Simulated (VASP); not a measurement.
Geometry relaxation, with input and output: Al8Co8F (part 5 of 8)

The same run, continued: Al8Co8F (defect cell, 17 atoms in the cell); Kohn-Sham DFT of a periodic cell, PBE, VASP PAW PBE potentials, recommended, no spin polarisation (VASP 6.6.1); cutoff 520 eV, 3×3×3 k-mesh, fermi-dirac of 1 eV. 

Geometry of the input (Å; fractional positions):
```
5.9662  0.0000  0.0000
0.0000  5.9662  0.0000
0.0000  0.0000  5.9662
Al 0.0000  0.0000  0.0000
Al 0.0000  0.0000  0.5000
Al 0.0000  0.5000  0.0000
Al 0.0000  0.5000  0.5000
Al 0.5000  0.0000  0.0000
Al 0.5000  0.0000  0.5000
Al 0.5000  0.5000  0.0000
Al 0.5000  0.5000  0.5000
Co 0.2500  0.2500  0.2500
Co 0.2500  0.2500  0.7500
Co 0.2500  0.7500  0.2500
Co 0.2500  0.7500  0.7500
Co 0.7500  0.2500  0.2500
Co 0.7500  0.2500  0.7500
Co 0.7500  0.7500  0.2500
Co 0.7500  0.7500  0.7500
F  0.2500  0.0000  0.1250
```

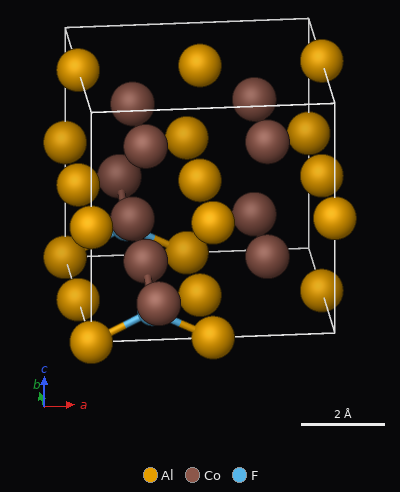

*The starting structure (ball-and-stick view of the cell of the calculation, seen at an oblique angle). An atom can appear more than once, as a periodic image.*

## Parts of OUTCAR, continued
```
 -----------------------------------------------------------------------------------
      0.00000      0.00000      0.00000        -5.272432      0.000000     -2.786995
      0.00000      0.00000      2.98312        -0.572586      0.000000      0.856632
      0.00000      2.98312      0.00000        -0.057890      0.000000     -0.078926
      0.00000      2.98312      2.98312        -0.023478      0.000000      0.005962
      2.98312      0.00000      0.00000         5.272432      0.000000     -2.786995
      2.98312      0.00000      2.98312         0.572586      0.000000      0.856632
      2.98312      2.98312      0.00000         0.057890      0.000000     -0.078926
      2.98312      2.98312      2.98312         0.023478      0.000000      0.005962
      1.49156      1.49156      1.49156        -0.000000      8.470066      4.251902
      1.49156      1.49156      4.47468        -0.000000      0.353164     -0.794015
      1.49156      4.47468      1.49156        -0.000000     -8.470066      4.251902
      1.49156      4.47468      4.47468        -0.000000     -0.353164     -0.794015
      4.47468      1.49156      1.49156        -0.000000     -0.217743     -0.081031
      4.47468      1.49156      4.47468        -0.000000      0.011407      0.061938
      4.47468      4.47468      1.49156        -0.000000      0.217743     -0.081031
      4.47468      4.47468      4.47468        -0.000000     -0.011407      0.061938
      1.49156      0.00000      0.74578        -0.000000      0.000000     -2.870936
 -----------------------------------------------------------------------------------
    total drift:                                0.000000     -0.000000     -0.000116

  FREE ENERGIE OF THE ION-ELECTRON SYSTEM (eV)
  ---------------------------------------------------
  free  energy   TOTEN  =      -112.2945570082 eV

  energy  without entropy=      -77.3016697041  energy(sigma->0) =      -94.79811336

--------------------------------------- Ionic step        2  -------------------------------------------

 number of electron     102.9999969 magnetization

------------------------ aborting loop EDIFF was not reached (unconverged)  ----------------------------

  FORCE on cell =-STRESS in cart. coord.  units (eV):
  Direction    XX          YY          ZZ          XY          YZ          ZX
  --------------------------------------------------------------------------------------
  -------------------------------------------------------------------------------------
  Total       11.6129071     13.1381279     11.6421817      0.0000000      0.0000000      0.0000000
  in kB       87.6089136     99.1153292     87.8297639      0.0000000      0.0000000      0.0000000
  external PRESSURE =      91.5180022 kB  Pullay stress =       0.0000000 kB

 VOLUME and BASIS-vectors are now :
 -----------------------------------------------------------------------------
  energy-cutoff  :      520.00
  volume of cell :      212.37
      direct lattice vectors                 reciprocal lattice vectors
     5.966244950  0.000000000  0.000000000     0.167609612  0.000000000  0.000000000
     0.000000000  5.966244950  0.000000000     0.000000000  0.167609612  0.000000000
     0.000000000  0.000000000  5.966244950     0.000000000  0.000000000  0.167609612

 POSITION                                       TOTAL-FORCE (eV/Angst)
 -----------------------------------------------------------------------------------
      5.71189      0.00000      5.83179         1.476264      0.000000      0.569345
      5.93862      0.00000      3.02445         0.120980      0.000000     -0.162487
      5.96345      2.98312      5.96244        -0.213773      0.000000     -0.304502
      5.96511      2.98312      2.98341        -2.069442      0.000000      1.540421
      3.23748      0.00000      5.83179        -1.476264      0.000000      0.569345
      3.01075      0.00000      3.02445        -0.120980      0.000000     -0.162487
      2.98592      2.98312      5.96244         0.213773      0.000000     -0.304502
      2.98426      2.98312      2.98341         2.069442      0.000000      1.540421
      1.49156      1.90018      1.69668        -0.000000     -3.528024     -0.958586
      1.49156      1.50860      4.43638        -0.000000      0.193689     -0.541793
      1.49156      4.06607      1.69668        -0.000000      3.528024     -0.958586
      1.49156      4.45765      4.43638        -0.000000     -0.193689     -0.541793
      4.47468      1.48106      1.48765        -0.000000     -0.102098      0.149211
      4.47468      1.49211      4.47767        -0.000000      0.943451     -0.489583
      4.47468      4.48519      1.48765        -0.000000      0.102098      0.149211
      4.47468      4.47413      4.47767        -0.000000     -0.943451     -0.489583
      1.49156      0.00000      0.60728        -0.000000      0.000000      0.395949
 -----------------------------------------------------------------------------------
    total drift:                                0.000000      0.000000      0.023448

  FREE ENERGIE OF THE ION-ELECTRON SYSTEM (eV)
  ---------------------------------------------------
  free  energy   TOTEN  =      -115.5005698154 eV

  energy  without entropy=      -80.7304582752  energy(sigma->0) =      -98.11551405

--------------------------------------- Ionic step        3  -------------------------------------------

 number of electron     102.9999955 magnetization

------------------------ aborting loop EDIFF was not reached (unconverged)  ----------------------------

  FORCE on cell =-STRESS in cart. coord.  units (eV):
  Direction    XX          YY          ZZ          XY          YZ          ZX
  --------------------------------------------------------------------------------------
  -------------------------------------------------------------------------------------
  Total        8.6471804      9.9778125     10.0603071      0.0000000      0.0000000      0.0000000
  in kB       65.2351799     75.2735988     75.8959467      0.0000000      0.0000000      0.0000000
  external PRESSURE =      72.1349084 kB  Pullay stress =       0.0000000 kB

 VOLUME and BASIS-vectors are now :
 -----------------------------------------------------------------------------
  energy-cutoff  :      520.00
  volume of cell :      212.37
      direct lattice vectors                 reciprocal lattice vectors
     5.966244950  0.000000000  0.000000000     0.167609612  0.000000000  0.000000000
     0.000000000  5.966244950  0.000000000     0.000000000  0.167609612  0.000000000
     0.000000000  0.000000000  5.966244950     0.000000000  0.000000000  0.167609612

 POSITION                                       TOTAL-FORCE (eV/Angst)
 -----------------------------------------------------------------------------------
      5.79583      0.00000      5.87617        -0.567168      0.000000     -0.278588
      5.94774      0.00000      3.01081        -0.062001      0.000000      0.144993
      5.96437      2.98312      5.96369        -0.153623      0.000000     -0.215839
      5.96549      2.98312      2.98332        -1.016527      0.000000      0.762935
      3.15353      0.00000      5.87617         0.567168      0.000000     -0.278588
      3.00163      0.00000      3.01081         0.062001      0.000000      0.144993
      2.98499      2.98312      5.96369         0.153623      0.000000     -0.215839
      2.98388      2.98312      2.98332         1.016527      0.000000      0.762935
      1.49156      1.76532      1.62899        -0.000000     -0.001073      0.306702
      1.49156      1.50298      4.44902        -0.000000      0.267205     -0.665604
      1.49156      4.20092      1.62899        -0.000000      0.001073      0.306702
      1.49156      4.46327      4.44902        -0.000000     -0.267205     -0.665604
      4.47468      1.48452      1.48894        -0.000000     -0.139467      0.074720
      4.47468      1.49193      4.47669        -0.000000      0.538230     -0.232368
      4.47468      4.48172      1.48894        -0.000000      0.139467      0.074720
      4.47468      4.47432      4.47669        -0.000000     -0.538230     -0.232368
      1.49156      0.00000      0.65299        -0.000000      0.000000      0.206097
 -----------------------------------------------------------------------------------
    total drift:                                0.000000     -0.000000      0.013786

  FREE ENERGIE OF THE ION-ELECTRON SYSTEM (eV)
  ---------------------------------------------------
  free  energy   TOTEN  =      -116.1928292345 eV

  energy  without entropy=      -81.0620632134  energy(sigma->0) =      -98.62744622

[... ionic steps 4 to 16 ...]

--------------------------------------- Ionic step       17  -------------------------------------------

 number of electron     102.9999983 magnetization

------------------------ aborting loop because EDIFF is reached ----------------------------------------

  FORCE on cell =-STRESS in cart. coord.  units (eV):
  Direction    XX          YY          ZZ          XY          YZ          ZX
  --------------------------------------------------------------------------------------
  -------------------------------------------------------------------------------------
  Total        8.6407966      9.5527810     11.7467865      0.0000000      0.0000000      0.0000000
  in kB       65.1870199     72.0671198     88.6189127      0.0000000      0.0000000      0.0000000
  external PRESSURE =      75.2910175 kB  Pullay stress =       0.0000000 kB

 VOLUME and BASIS-vectors are now :
 -----------------------------------------------------------------------------
  energy-cutoff  :      520.00
  volume of cell :      212.37
      direct lattice vectors                 reciprocal lattice vectors
     5.966244950  0.000000000  0.000000000     0.167609612  0.000000000  0.000000000
     0.000000000  5.966244950  0.000000000     0.000000000  0.167609612  0.000000000
     0.000000000  0.000000000  5.966244950     0.000000000  0.000000000  0.167609612

 POSITION                                       TOTAL-FORCE (eV/Angst)
 -----------------------------------------------------------------------------------
      5.80765      0.00000      5.78376        -0.041923      0.000000     -0.013685
      5.91567      0.00000      3.04892        -0.007022      0.000000     -0.001890
      0.03675      2.98312      0.03794         0.014193      0.000000      0.021353
      5.80192      2.98312      2.98880         0.024610      0.000000     -0.023503
      3.14171      0.00000      5.78376         0.041923      0.000000     -0.013685
      3.03370      0.00000      3.04892         0.007022      0.000000     -0.001890
      2.94637      2.98312      0.03794        -0.014193      0.000000      0.021353
      3.14745      2.98312      2.98880        -0.024610      0.000000     -0.023503
      1.49156      1.75119      1.76144         0.000000      0.031728      0.004669
      1.49156      1.60359      4.32603         0.000000      0.002121      0.003856
      1.49156      4.21506      1.76144         0.000000     -0.031728      0.004669
      1.49156      4.36266      4.32603         0.000000     -0.002121      0.003856
      4.47468      1.39770      1.44340         0.000000     -0.032701      0.002804
      4.47468      1.60383      4.53240         0.000000     -0.023843      0.010222
      4.47468      4.56855      1.44340         0.000000      0.032701      0.002804
      4.47468      4.36241      4.53240         0.000000      0.023843      0.010222
      1.49156      0.00000      0.63036         0.000000      0.000000     -0.007650
 -----------------------------------------------------------------------------------
    total drift:                                0.000000      0.000000      0.004426

  FREE ENERGIE OF THE ION-ELECTRON SYSTEM (eV)
  ---------------------------------------------------
  free  energy   TOTEN  =      -116.6282619174 eV

  energy  without entropy=      -81.3094187088  energy(sigma->0) =      -98.96884031

--------------------------------------- Ionic step       18  -------------------------------------------

 number of electron     102.9999984 magnetization

------------------------ aborting loop because EDIFF is reached ----------------------------------------

  FORCE on cell =-STRESS in cart. coord.  units (eV):
  Direction    XX          YY          ZZ          XY          YZ          ZX
  --------------------------------------------------------------------------------------
  -------------------------------------------------------------------------------------
  Total        8.6586900      9.5599485     11.7408047      0.0000000      0.0000000      0.0000000
  in kB       65.3220094     72.1211923     88.5737858      0.0000000      0.0000000      0.0000000
  external PRESSURE =      75.3389958 kB  Pullay stress =       0.0000000 kB

 VOLUME and BASIS-vectors are now :
 -----------------------------------------------------------------------------
  energy-cutoff  :      520.00
  volume of cell :      212.37
      direct lattice vectors                 reciprocal lattice vectors
     5.966244950  0.000000000  0.000000000     0.167609612  0.000000000  0.000000000
     0.000000000  5.966244950  0.000000000     0.000000000  0.167609612  0.000000000
     0.000000000  0.000000000  5.966244950     0.000000000  0.000000000  0.167609612

 POSITION                                       TOTAL-FORCE (eV/Angst)
 -----------------------------------------------------------------------------------
      5.80672      0.00000      5.78471        -0.021729      0.000000     -0.010903
      5.91591      0.00000      3.04861        -0.008816      0.000000     -0.002709
      0.03687      2.98312      0.03714         0.013764      0.000000      0.022742
      5.80227      2.98312      2.98914         0.010768      0.000000     -0.018245
      3.14265      0.00000      5.78471         0.021729      0.000000     -0.010903
      3.03346      0.00000      3.04861         0.008816      0.000000     -0.002709
      2.94625      2.98312      0.03714        -0.013764      0.000000      0.022742
      3.14710      2.98312      2.98914        -0.010768      0.000000     -0.018245
      1.49156      1.75237      1.76178         0.000000      0.014522     -0.004470
      1.49156      1.60348      4.32585        -0.000000     -0.000299      0.006063
      1.49156      4.21387      1.76178         0.000000     -0.014522     -0.004470
      1.49156      4.36277      4.32585        -0.000000      0.000299      0.006063
      4.47468      1.39814      1.44260         0.000000     -0.029333      0.011032
      4.47468      1.60231      4.53281        -0.000000     -0.011564      0.001389
      4.47468      4.56810      1.44260         0.000000      0.029333      0.011032
      4.47468      4.36393      4.53281        -0.000000      0.011564      0.001389
      1.49156      0.00000      0.63045         0.000000      0.000000     -0.009797
 -----------------------------------------------------------------------------------
    total drift:                                0.000000     -0.000000      0.008112

  FREE ENERGIE OF THE ION-ELECTRON SYSTEM (eV)
  ---------------------------------------------------
  free  energy   TOTEN  =      -116.6283356771 eV

  energy  without entropy=      -81.3124831513  energy(sigma->0) =      -98.97040941

--------------------------------------- Ionic step       19  -------------------------------------------

 number of electron     102.9999984 magnetization

 Free energy of the ion-electron system (eV)
  ---------------------------------------------------
  ext. energy  EPLUGINS =         0.00000000
  ---------------------------------------------------
  free energy    TOTEN  =      -116.62866753 eV

  energy without entropy =      -81.30986495  energy(sigma->0) =      -98.96926624

 E-fermi :   9.7745     XC(G=0): -11.7701

 val. band max:        9.7577517788   @ k =   0.3333   0.3333   0.3333
 cond. band min:       9.7757657267   @ k =   0.3333   0.0000   0.3333
 fundamental gap:      0.0180139479
 Fermi energy:         9.7744745184
```

(Continued in part 6 of 8.)

The PBE relaxation behind this (17 atoms in its input) took 45 min on one MPI rank of Intel Xeon 6975P-C (Granite Rapids). The command was `mpirun -np 1 vasp_std > vasp.out`. The host was shared, so the time is rough.

A second look at the settings:

The output of the VASP run above holds a warning:

```
Your highest band is occupied at some k-points! Unless you are
performing a calculation for an insulator or semiconductor, without
unoccupied bands, you have included TOO FEW BANDS!! Please increase
the parameter NBANDS in file INCAR to ensure that the highest band
is unoccupied at all k-points. It is always recommended to include
a few unoccupied bands to accelerate the convergence of
molecular-dynamics runs (even for insulators or semiconductors),
since the presence of unoccupied bands improves wavefunction
prediction and helps to suppress 'band-crossings'.
```

With 61 bands the highest one wasn't always empty. A run without an empty band can't tell whether further states should be occupied, and if they should, its results are off.

So the calculation was run again with this line in the INCAR, all else as before:

```
NBANDS = 86
```

The warning no longer appears.

|  | first run | second run |
| --- | --- | --- |
| energy per atom, σ → 0 (eV) | -5.8217 | -5.7581 |
| pressure (GPa) | 7.54 | 9.91 |

With the change the energy per atom rises by 0.0636 eV and the pressure rises by 2.37 GPa. As far as this setting goes, the second run's values are the better ones. The other settings and the input cell are as before, and weren't tested.

Both runs used VASP 6.6.1, the later one in a build with local bug fixes that don't change this comparison. The second took 51 min on one core of an Intel Xeon 6975P-C, on a shared host.
